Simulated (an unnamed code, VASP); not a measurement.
**CuI (Marshite) in two plane-wave programs**

One calculation is typed for both programs; each brings its own data sets and cutoff. How far apart do they land? The cell is taken from a series of runs on this material, whose earlier steps may have relaxed or scaled it; both programs get it as it stands.

Calculated with the unnamed code; plane waves, with VASP 6.6.1 beside it; zone-centre phonons at LDA.

## Step 1: Starting point

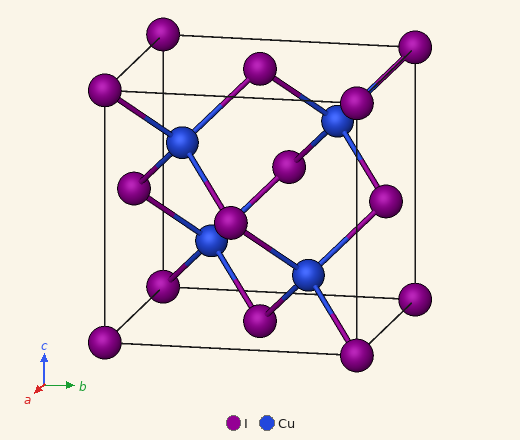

Start, viewed slightly off an axis; iodine purple, copper blue. This picture shows the conventional cell, with its axes. Bonds to atoms that aren't drawn are left out. Some periodic images of atoms are drawn too.

Structure file:

```
I Cu
1.0
     0.00000    2.93098    2.93098
     2.93098    0.00000    2.93098
     2.93098    2.93098    0.00000
I Cu
1 1
Direct
  0.00000 0.00000 0.00000
  0.75000 0.75000 0.75000
```

## Step 2: VASP: zone-centre phonons, LDA

Second derivatives magnify differences that forces hide, and they need a tight electronic threshold.

Lines of VASP's logs that name or quote its potential files are left out.

File INCAR:

```
SYSTEM = CuI
PREC = Accurate
ENCUT = 400
EDIFF = 1E-08
NELM = 100
ISMEAR = 0
SIGMA = 0.01
LREAL = .FALSE.
ALGO = Normal
GGA = CA
NBANDS = 15
LASPH = .TRUE.
LORBIT = 11
LWAVE = .FALSE.
LCHARG = .FALSE.
KPAR = 2
ISIF = 2
IBRION = 8
LEPSILON = .TRUE.
```

File POSCAR:

```
CuI
1.0
    0.0000000000      2.9309762125      2.9309762125
    2.9309762125      0.0000000000      2.9309762125
    2.9309762125      2.9309762125      0.0000000000
I Cu
1 1
Direct
    0.0000000000      0.0000000000      0.0000000000
    0.7500000000      0.7500000000      0.7500000000
```

File KPOINTS:

```
Automatic mesh
0
Gamma
6 6 6
0 0 0
```

PAW data sets: I and Cu (LDA family, release 64).

Command:

```console
> mpirun -np 2 vasp_std
```

Numbers of over 12 decimals in the logs are rounded to 6 here.

The program printed:

```text
[banner, memory and clock lines left out]
running    2 mpi-ranks, on    1 nodes
 distrk:  each k-point on    1 cores,    2 groups
 distr:  one band on    1 cores,    1 groups

 POSCAR found type information on POSCAR I Cu
 POSCAR found :  2 types and       2 ions
 LDA part: xc-table for (Slater(with rela. corr.)+CA(PZ))
 , standard interpolation
 POSCAR, INCAR and KPOINTS ok, starting setup
 FFT: planning ... GRIDC
 FFT: planning ... GRID_SOFT
 FFT: planning ... GRID
 WAVECAR not read
 entering main loop
       N       E                     dE             d eps       ncg     rms          rms(c)
DAV:   1     0.904468236569E+02    0.90447E+02   -0.65138E+03   480   0.109E+03
DAV:   2    -0.171170037492E+01   -0.92159E+02   -0.85252E+02   508   0.234E+02
DAV:   3    -0.716713990703E+01   -0.54554E+01   -0.53673E+01   620   0.619E+01
DAV:   4    -0.731804345456E+01   -0.15090E+00   -0.15084E+00   558   0.984E+00
DAV:   5    -0.732614568612E+01   -0.81022E-02   -0.81021E-02   751   0.242E+00    0.638E+00
DAV:   6    -0.721863984794E+01    0.10751E+00   -0.40087E+00   501   0.592E+01    0.404E+00
DAV:   7    -0.700147368092E+01    0.21717E+00   -0.96204E-01   543   0.359E+01    0.200E+00
DAV:   8    -0.699823318750E+01    0.32405E-02   -0.53656E-02   774   0.379E+00    0.535E-01
DAV:   9    -0.699418741731E+01    0.40458E-02   -0.11603E-02   613   0.343E+00    0.262E-01
DAV:  10    -0.699422120507E+01   -0.33788E-04   -0.64691E-04   606   0.175E-01    0.185E-01
DAV:  11    -0.699405488937E+01    0.16632E-03   -0.84444E-04   621   0.103E+00    0.402E-02
DAV:  12    -0.699405781807E+01   -0.29287E-05   -0.10226E-04   693   0.126E-01    0.419E-02
DAV:  13    -0.699405704324E+01    0.77483E-06   -0.29101E-06   748   0.119E-02    0.194E-02
DAV:  14    -0.699405600398E+01    0.10393E-05   -0.15046E-06   741   0.339E-02    0.941E-03
DAV:  15    -0.699405583897E+01    0.16501E-06   -0.67520E-07   769   0.209E-02    0.438E-03
DAV:  16    -0.699405582798E+01    0.10987E-07   -0.11275E-07   667   0.104E-02    0.103E-03
DAV:  17    -0.699405582626E+01    0.17183E-08   -0.98968E-09   355   0.221E-03
   1 F= -.69940558E+01 E0= -.69940558E+01  d E =-.702443E-13
 Linear response reoptimize wavefunctions to high precision
DAV:   1    -0.699405582588E+01    0.38744E-09   -0.63570E-09   686   0.134E-03
DAV:   2    -0.699405582593E+01   -0.52069E-10   -0.62609E-10   346   0.179E-04
 Linear response G [H, r] |phi>, progress :
  Direction:   1
       N       E                     dE             d eps       ncg     rms
RMM:   1    -0.631378111886E+02   -0.63138E+02    0.69391E+01   697   0.215E+02
RMM:   2    -0.630402241200E+02    0.97587E-01   -0.10426E+01   742   0.520E+01
RMM:   3    -0.653037311658E+02   -0.22635E+01   -0.79847E+00   843   0.195E+01
RMM:   4    -0.655057783796E+02   -0.20205E+00   -0.80981E-01   862   0.552E+00
RMM:   5    -0.655175560993E+02   -0.11778E-01   -0.42384E-02   839   0.150E+00
RMM:   6    -0.655182259420E+02   -0.66984E-03   -0.45462E-03   874   0.479E-01
RMM:   7    -0.655183386509E+02   -0.11271E-03   -0.39772E-04   856   0.153E-01
RMM:   8    -0.655183635404E+02   -0.24890E-04    0.17178E-04   843   0.386E-02
RMM:   9    -0.655183736931E+02   -0.10153E-04    0.10937E-04   877   0.133E-02
RMM:  10    -0.655183793488E+02   -0.56557E-05    0.56881E-05   845   0.484E-03
RMM:  11    -0.655183797882E+02   -0.43941E-06    0.53784E-05   843   0.286E-03
RMM:  12    -0.655183763445E+02    0.34437E-05    0.88417E-05   748   0.197E-03
RMM:  13    -0.655183801285E+02   -0.37840E-05    0.50612E-05   622   0.176E-03
RMM:  14    -0.655183755820E+02    0.45465E-05    0.96081E-05   541   0.170E-03
RMM:  15    -0.655183800497E+02   -0.44677E-05    0.51404E-05   501   0.170E-03
RMM:  16    -0.655183755783E+02    0.44715E-05    0.96121E-05   481   0.170E-03
 Linear response G [H, r] |phi>, progress :
  Direction:   2
       N       E                     dE             d eps       ncg     rms
RMM:   1    -0.615998487533E+02   -0.61600E+02    0.63700E+01   705   0.216E+02
RMM:   2    -0.646998744968E+02   -0.31000E+01   -0.94340E+00   743   0.502E+01
RMM:   3    -0.669284692454E+02   -0.22286E+01   -0.78308E+00   842   0.192E+01
RMM:   4    -0.671329935962E+02   -0.20452E+00   -0.83885E-01   866   0.550E+00
RMM:   5    -0.671436962009E+02   -0.10703E-01   -0.38351E-02   850   0.146E+00
RMM:   6    -0.671443897615E+02   -0.69356E-03   -0.50150E-03   871   0.479E-01
RMM:   7    -0.671444972580E+02   -0.10750E-03   -0.54937E-04   859   0.153E-01
RMM:   8    -0.671445229768E+02   -0.25719E-04   -0.51993E-05   853   0.389E-02
RMM:   9    -0.671445260090E+02   -0.30322E-05   -0.41121E-05   870   0.122E-02
RMM:  10    -0.671445370914E+02   -0.11082E-04   -0.14740E-04   846   0.487E-03
RMM:  11    -0.671445281573E+02    0.89341E-05   -0.57574E-05   851   0.239E-03
RMM:  12    -0.671445340128E+02   -0.58555E-05   -0.11585E-04   760   0.195E-03
RMM:  13    -0.671445327694E+02    0.12434E-05   -0.10339E-04   649   0.171E-03
[...]
RMM:   8    -0.114339479699E+01   -0.61811E-06   -0.28850E-06   831   0.786E-03
RMM:   9    -0.114339490837E+01   -0.11138E-06   -0.49199E-07   785   0.268E-03
RMM:  10    -0.114339490485E+01    0.35239E-08   -0.67526E-08   718   0.932E-04
 change of polarisation eV/A/(eV/A) component  2 :     0.905     2.287    -0.333
[...]
RMM:   3    -0.931389514258E+00    0.20016E-01    0.20747E-02  2163   0.157E+00    0.798E-01
RMM:   4    -0.949275047113E+00   -0.17886E-01   -0.32013E-02  2270   0.131E+00    0.148E-01
RMM:   5    -0.954107763751E+00   -0.48327E-02   -0.52548E-03  2317   0.452E-01    0.600E-02
RMM:   6    -0.957130859632E+00   -0.30231E-02   -0.48522E-04  2294   0.166E-01    0.229E-02
RMM:   7    -0.957144563284E+00   -0.13704E-04   -0.56216E-05  2199   0.728E-02    0.194E-02
RMM:   8    -0.957179691525E+00   -0.35128E-04   -0.19225E-05  2229   0.359E-02    0.109E-02
RMM:   9    -0.957298021163E+00   -0.11833E-03   -0.89935E-06  2489   0.145E-02    0.342E-03
RMM:  10    -0.957290597054E+00    0.74241E-05    0.47539E-07  2386   0.454E-03    0.139E-03
RMM:  11    -0.957290112535E+00    0.48452E-06    0.35193E-07  2469   0.167E-03    0.370E-04
RMM:  12    -0.957292638932E+00   -0.25264E-05    0.85385E-08  2411   0.644E-04    0.653E-05
RMM:  13    -0.957292038802E+00    0.60013E-06   -0.40118E-09  2317   0.268E-04    0.616E-05
RMM:  14    -0.957292279632E+00   -0.24083E-06    0.58690E-09  1763   0.141E-04    0.736E-06
 change of polarisation eV/A/(eV/A) component  2 :     0.473     1.835     0.139
 dielectric tensor                  component  2 :     1.698     7.595     0.501
 Linear response to external field, progress :
  Direction:   3
       N       E                     dE             d eps       ncg     rms          rms(c)
RMM:   1    -0.457731480294E+00   -0.45773E+00    0.86233E-02  1949   0.194E+01
RMM:   2    -0.951432301335E+00   -0.49370E+00    0.74921E-02  2173   0.261E+00    0.134E+00
RMM:   3    -0.931266463010E+00    0.20166E-01    0.21969E-02  2157   0.157E+00    0.798E-01
RMM:   4    -0.949299175819E+00   -0.18033E-01   -0.32148E-02  2268   0.131E+00    0.148E-01
RMM:   5    -0.954057671513E+00   -0.47585E-02   -0.52535E-03  2317   0.453E-01    0.613E-02
RMM:   6    -0.957125974361E+00   -0.30683E-02   -0.55058E-04  2301   0.169E-01    0.235E-02
RMM:   7    -0.957149813231E+00   -0.23839E-04   -0.39207E-05  2187   0.749E-02    0.200E-02
RMM:   8    -0.957177351921E+00   -0.27539E-04   -0.22167E-05  2251   0.361E-02    0.109E-02
RMM:   9    -0.957294327627E+00   -0.11698E-03    0.54545E-07  2479   0.142E-02    0.339E-03
RMM:  10    -0.957290785758E+00    0.35419E-05    0.19455E-07  2404   0.470E-03    0.146E-03
RMM:  11    -0.957289639508E+00    0.11463E-05   -0.55442E-07  2450   0.174E-03    0.432E-04
RMM:  12    -0.957292303674E+00   -0.26642E-05    0.45404E-08  2429   0.692E-04    0.649E-05
RMM:  13    -0.957291219817E+00    0.10839E-05   -0.28153E-08  2374   0.289E-04    0.618E-05
RMM:  14    -0.957291502391E+00   -0.28257E-06   -0.39372E-08  1845   0.147E-04    0.119E-05
RMM:  15    -0.957291200839E+00    0.30155E-06   -0.29115E-08  1371   0.973E-05    0.163E-05
RMM:  16    -0.957291206317E+00   -0.54775E-08   -0.37476E-08  1128   0.857E-05    0.211E-06
 change of polarisation eV/A/(eV/A) component  3 :     0.358     0.284     1.835
 dielectric tensor                  component  3 :     1.286     1.020     7.595
 Linear response DOF=           2
 Linear response progress:
  Degree of freedom:   1/  2
       N       E                     dE             d eps       ncg     rms          rms(c)
RMM:   1    -0.759846593258E-01   -0.75985E-01    0.91328E-02  3031   0.239E+00
RMM:   2    -0.771494699066E-01   -0.11648E-02   -0.68355E-03  2165   0.100E+00    0.108E-01
RMM:   3    -0.778353785039E-01   -0.68591E-03   -0.24720E-03  2421   0.339E-01    0.472E-02
RMM:   4    -0.778895050105E-01   -0.54127E-04   -0.22865E-04  2492   0.101E-01    0.469E-02
RMM:   5    -0.779353639865E-01   -0.45859E-04   -0.26692E-05  2366   0.363E-02    0.563E-03
RMM:   6    -0.779223840731E-01    0.12980E-04   -0.27873E-06  2382   0.112E-02    0.163E-03
RMM:   7    -0.779116335974E-01    0.10750E-04   -0.92834E-08  2307   0.499E-03    0.744E-04
RMM:   8    -0.779081552823E-01    0.34783E-05   -0.18189E-07  2230   0.283E-03    0.662E-04
RMM:   9    -0.779070729615E-01    0.10823E-05   -0.44797E-08  2577   0.119E-03    0.581E-04
RMM:  10    -0.779073406766E-01   -0.26772E-06   -0.13686E-08  2473   0.398E-04    0.358E-04
RMM:  11    -0.779070369012E-01    0.30378E-06   -0.18993E-08  2600   0.209E-04    0.123E-04
RMM:  12    -0.779069116444E-01    0.12526E-06    0.76009E-09  2360   0.111E-04    0.808E-05
RMM:  13    -0.779068699671E-01    0.41677E-07    0.87715E-09  2507   0.853E-05    0.949E-06
RMM:  14    -0.779068423332E-01    0.27634E-07    0.57717E-09  2547   0.693E-05    0.538E-06
RMM:  15    -0.779068407215E-01    0.16116E-08    0.77206E-09  2532   0.629E-05    0.262E-06
 first order change of Fermi-energy   0.47815E-03
 force on displaced ion       1 direction 1 :  -3.775  -0.000  -0.000
 Born effective charge ion    1 direction 1 :  -1.143   0.000   0.000
 Linear response progress:
  Degree of freedom:   2/  2
       N       E                     dE             d eps       ncg     rms          rms(c)
RMM:   1    -0.246628634316E+00   -0.24663E+00   -0.12844E-01  1959   0.512E+00
RMM:   2    -0.246665508681E+00   -0.36874E-04   -0.82937E-03  1907   0.108E+00    0.852E-02
RMM:   3    -0.247009177309E+00   -0.34367E-03   -0.10687E-03  2169   0.259E-01    0.516E-02
RMM:   4    -0.247332119070E+00   -0.32294E-03   -0.99317E-05  2280   0.772E-02    0.520E-03
RMM:   5    -0.247320238614E+00    0.11880E-04   -0.60845E-06  2317   0.192E-02    0.401E-03
RMM:   6    -0.247314520508E+00    0.57181E-05   -0.63052E-07  2336   0.729E-03    0.179E-03
RMM:   7    -0.247321214907E+00   -0.66944E-05   -0.19235E-07  2357   0.328E-03    0.111E-03
RMM:   8    -0.247319565808E+00    0.16491E-05   -0.47063E-08  2238   0.129E-03    0.434E-04
RMM:   9    -0.247318873776E+00    0.69203E-06   -0.31287E-08  2273   0.603E-04    0.206E-04
RMM:  10    -0.247318747630E+00    0.12615E-06   -0.34949E-08  2385   0.268E-04    0.301E-05
RMM:  11    -0.247318760758E+00   -0.13127E-07   -0.32128E-08  2365   0.183E-04    0.812E-06
RMM:  12    -0.247318844040E+00   -0.83282E-07   -0.31294E-08  2459   0.137E-04    0.678E-06
RMM:  13    -0.247318828031E+00    0.16009E-07   -0.31043E-08  2389   0.125E-04    0.494E-06
RMM:  14    -0.247318834735E+00   -0.67039E-08   -0.31529E-08  2383   0.120E-04    0.203E-06
 first order change of Fermi-energy  -0.12279E-03
 force on displaced ion       2 direction 1 :  -3.784   0.000   0.000
 Born effective charge ion    2 direction 1 :   1.024   0.000   0.000
 Born effective charges drift removed
 Linear response finished
```

Parts of OUTCAR (step 2):

```text
ion  position               nearest neighbor table
   1  0.000  0.000  0.000-   2 2.54   2 2.54   2 2.54   2 2.54
   2  0.750  0.750  0.750-   1 2.54   1 2.54   1 2.54   1 2.54

  LATTYP: Found a face centered cubic cell.
 ALAT       =     5.8619524250

 Subroutine GETGRP returns: Found 24 space group operations
 (whereof 24 operations were pure point group operations)

The static configuration has the point symmetry T_d .

 Found     16 irreducible k-points:

   k-points           NKPTS =     16   k-points in BZ     NKDIM =     16   number of bands    NBANDS=     15

   dimension x,y,z NGX =    28 NGY =   28 NGZ =   28
   dimension x,y,z NGXF=    56 NGYF=   56 NGZF=   56

   ENCUT  =  400.0 eV  29.40 Ry    5.42 a.u.   6.76  6.76  6.76*2*pi/ulx,y,z

   NELECT =      18.0000    total number of electrons

 k-points in reciprocal lattice and weights: Automatic mesh
   0.00000000  0.00000000  0.00000000       0.005
   0.16666667  0.00000000  0.00000000       0.037
   0.33333333  0.00000000  0.00000000       0.037
   0.50000000  0.00000000  0.00000000       0.019
   0.16666667  0.16666667  0.00000000       0.028
   0.33333333  0.16666667  0.00000000       0.111
   0.50000000  0.16666667  0.00000000       0.111
  -0.33333333  0.16666667  0.00000000       0.111
  -0.16666667  0.16666667  0.00000000       0.056
[...]
-0.33333333  0.33333333  0.16666667       0.111
  -0.33333333  0.50000000  0.16666667       0.056

 average (electrostatic) potential at core
       1 -92.0925       2 -66.0729

  Total       -0.0226111     -0.0226111     -0.0226111      0.0000000      0.0000000      0.0000000
  in kB       -0.7193919     -0.7193919     -0.7193919      0.0000000      0.0000000      0.0000000
  external PRESSURE =      -0.7193919 kB  Pullay stress =       0.0000000 kB

  energy-cutoff  :      400.00
  volume of cell :       50.36
      direct lattice vectors                 reciprocal lattice vectors
     0.000000000  2.930976213  2.930976213    -0.170591627  0.170591627  0.170591627
     2.930976213  0.000000000  2.930976213     0.170591627 -0.170591627  0.170591627
     2.930976213  2.930976213  0.000000000     0.170591627  0.170591627 -0.170591627

 POSITION                                       TOTAL-FORCE (eV/Angst)
 -----------------------------------------------------------------------------------
      0.00000      0.00000      0.00000         0.000000      0.000000     -0.000000
      4.39646      4.39646      4.39646        -0.000000     -0.000000      0.000000
 -----------------------------------------------------------------------------------
    total drift:                                0.000000      0.000000      0.000000

 MACROSCOPIC STATIC DIELECTRIC TENSOR (including local field effects in DFT)
 ------------------------------------------------------
           7.594874    -0.000000    -0.000000
           0.000000     7.594874     0.000000
          -0.000000     0.000000     7.594874
 ------------------------------------------------------

 PIEZOELECTRIC TENSOR (including local field effects)  for field in x, y, z        (C/m^2)
          XX          YY          ZZ          XY          YZ          ZX
  --------------------------------------------------------------------------------
  x    -0.00000     0.00000     0.00000     0.00000    -0.34125    -0.00000
  y     0.00000     0.00000    -0.00000    -0.00000     0.00000    -0.34125
  z    -0.00000    -0.00000    -0.00000    -0.34125    -0.00000     0.00000

 BORN EFFECTIVE CHARGES (including local field effects) (in |e|, cummulative output)
 ---------------------------------------------------------------------------------
 ion    1
    1    -1.08382     0.00000     0.00000
    2     0.00000    -1.08382     0.00000
    3     0.00000     0.00000    -1.08382
 ion    2
    1     1.08382     0.00000     0.00000
    2     0.00000     1.08382     0.00000
    3     0.00000     0.00000     1.08382

 Eigenvectors and eigenvalues of the dynamical matrix
 ----------------------------------------------------

   1 f  =    4.671640 THz    29.352782 2PiTHz  155.829149 cm-1    19.320343 meV
             X         Y         Z           dx          dy          dz
      0.000000  0.000000  0.000000    -0.577190    0.000000    0.000000
      4.396464  4.396464  4.396464     0.816610    0.000000    0.000000

   2 f  =    4.671640 THz    29.352782 2PiTHz  155.829149 cm-1    19.320343 meV
             X         Y         Z           dx          dy          dz
      0.000000  0.000000  0.000000     0.000000    0.577190    0.000000
      4.396464  4.396464  4.396464     0.000000   -0.816610    0.000000

   3 f  =    4.671640 THz    29.352782 2PiTHz  155.829149 cm-1    19.320343 meV
             X         Y         Z           dx          dy          dz
      0.000000  0.000000  0.000000     0.000000    0.000000   -0.577190
      4.396464  4.396464  4.396464     0.000000    0.000000    0.816610

   4 f/i=    0.002545 THz     0.015989 2PiTHz    0.084885 cm-1     0.010524 meV
             X         Y         Z           dx          dy          dz
      0.000000  0.000000  0.000000     0.000000   -0.816610    0.000000
      4.396464  4.396464  4.396464     0.000000   -0.577190    0.000000

   5 f/i=    0.002545 THz     0.015989 2PiTHz    0.084885 cm-1     0.010524 meV
             X         Y         Z           dx          dy          dz
      0.000000  0.000000  0.000000    -0.816610    0.000000    0.000000
      4.396464  4.396464  4.396464    -0.577190    0.000000    0.000000

   6 f/i=    0.002545 THz     0.015989 2PiTHz    0.084885 cm-1     0.010524 meV
             X         Y         Z           dx          dy          dz
      0.000000  0.000000  0.000000     0.000000    0.000000    0.816610
      4.396464  4.396464  4.396464     0.000000    0.000000    0.577190

 MACROSCOPIC STATIC DIELECTRIC TENSOR IONIC CONTRIBUTION
 ------------------------------------------------------
           1.116758     0.000000     0.000000
           0.000000     1.116758     0.000000
           0.000000     0.000000     1.116758
 ------------------------------------------------------

 ELASTIC MODULI CONTR FROM IONIC RELAXATION (kBar)
 Direction    XX          YY          ZZ          XY          YZ          ZX
 --------------------------------------------------------------------------------
 XX          -0.0000     -0.0000      0.0000     -0.0000      0.0000      0.0000
 YY          -0.0000     -0.0000     -0.0000     -0.0000     -0.0000      0.0000
 ZZ           0.0000     -0.0000     -0.0000      0.0000     -0.0000      0.0000
 XY          -0.0000     -0.0000      0.0000   -214.3143      0.0000      0.0000
 YZ           0.0000     -0.0000     -0.0000      0.0000   -214.3143      0.0000
 ZX           0.0000      0.0000      0.0000      0.0000      0.0000   -214.3143
 --------------------------------------------------------------------------------

 PIEZOELECTRIC TENSOR IONIC CONTR  for field in x, y, z        (C/m^2)
          XX          YY          ZZ          XY          YZ          ZX
  --------------------------------------------------------------------------------
  x    -0.00000     0.00000     0.00000     0.00000     0.46034     0.00000
  y    -0.00000    -0.00000    -0.00000     0.00000     0.00000     0.46034
  z     0.00000     0.00000    -0.00000     0.46034     0.00000     0.00000
```

## Rerun: too coarse a k mesh for the dielectric tensor

The dielectric tensor of VASP's phonon run in step 2 comes from a 6×6×6 mesh. It converges far more slowly with the k mesh than the energy does, because the transitions with the least energy weigh most and often lie in a small part of the zone. VASP doesn't warn of that, so only denser meshes can show it.

The rerun has a denser mesh (without the modes, to save time). Changes to INCAR:

```diff
-IBRION = 8
```

KPOINTS:

```
Automatic mesh
0
Gamma
18 18 18
0 0 0
```

VASP rounds the bands to 16 for these ranks. The runs of the test:

| run | k mesh | ε∞ xx | Born charge xx of the first I (e) | Born charge xx of the first Cu (e) |
| --- | --- | --- | --- | --- |
| first run | 6×6×6 | 7.595 | -1.084 | 1.084 |
| the same again | 6×6×6 | 7.595 | -1.084 | 1.084 |
| test | 9×9×9 | 6.865 | -0.970 | 0.970 |
| test | 12×12×12 | 6.751 | -0.958 | 0.958 |
| rerun | 18×18×18 | 6.723 | -0.956 | 0.956 |

The last two rows agree within 0.028 in ε∞ and 0.003 e, so these results are converged in this setting to about that. The first run was on 2 MPI ranks of AMD EPYC 7R43 (Zen 3), shared host. The new runs used another build of VASP 6.6.1, on 16 MPI ranks of AMD EPYC (Zen 4) in a virtual machine, shared host.

ε∞ xx goes from 7.595 to 6.723 (-11.5 %), the Born charge xx of the first I goes from -1.084 to -0.956 e (-11.8 %) and the Born charge xx of the first Cu goes from 1.084 to 0.956 e (-11.8 %). The new values replace the first ones. The other numbers above are still those of the first settings.

(Part 1 of 2 ends here.)

[Lines on the potential files, build, host, timing and source positions are cut from VASP's logs without a mark.]

[Logs are printed without paths, hosts, clocks, repeated set-up lines and the standing remarks that a program may print on its own settings, such as how far it seeks lower states.]

[Hosts, paths, dates, database ids (printed as entryN), source tags and the programs' standing remarks are cut or masked in the printed files.]
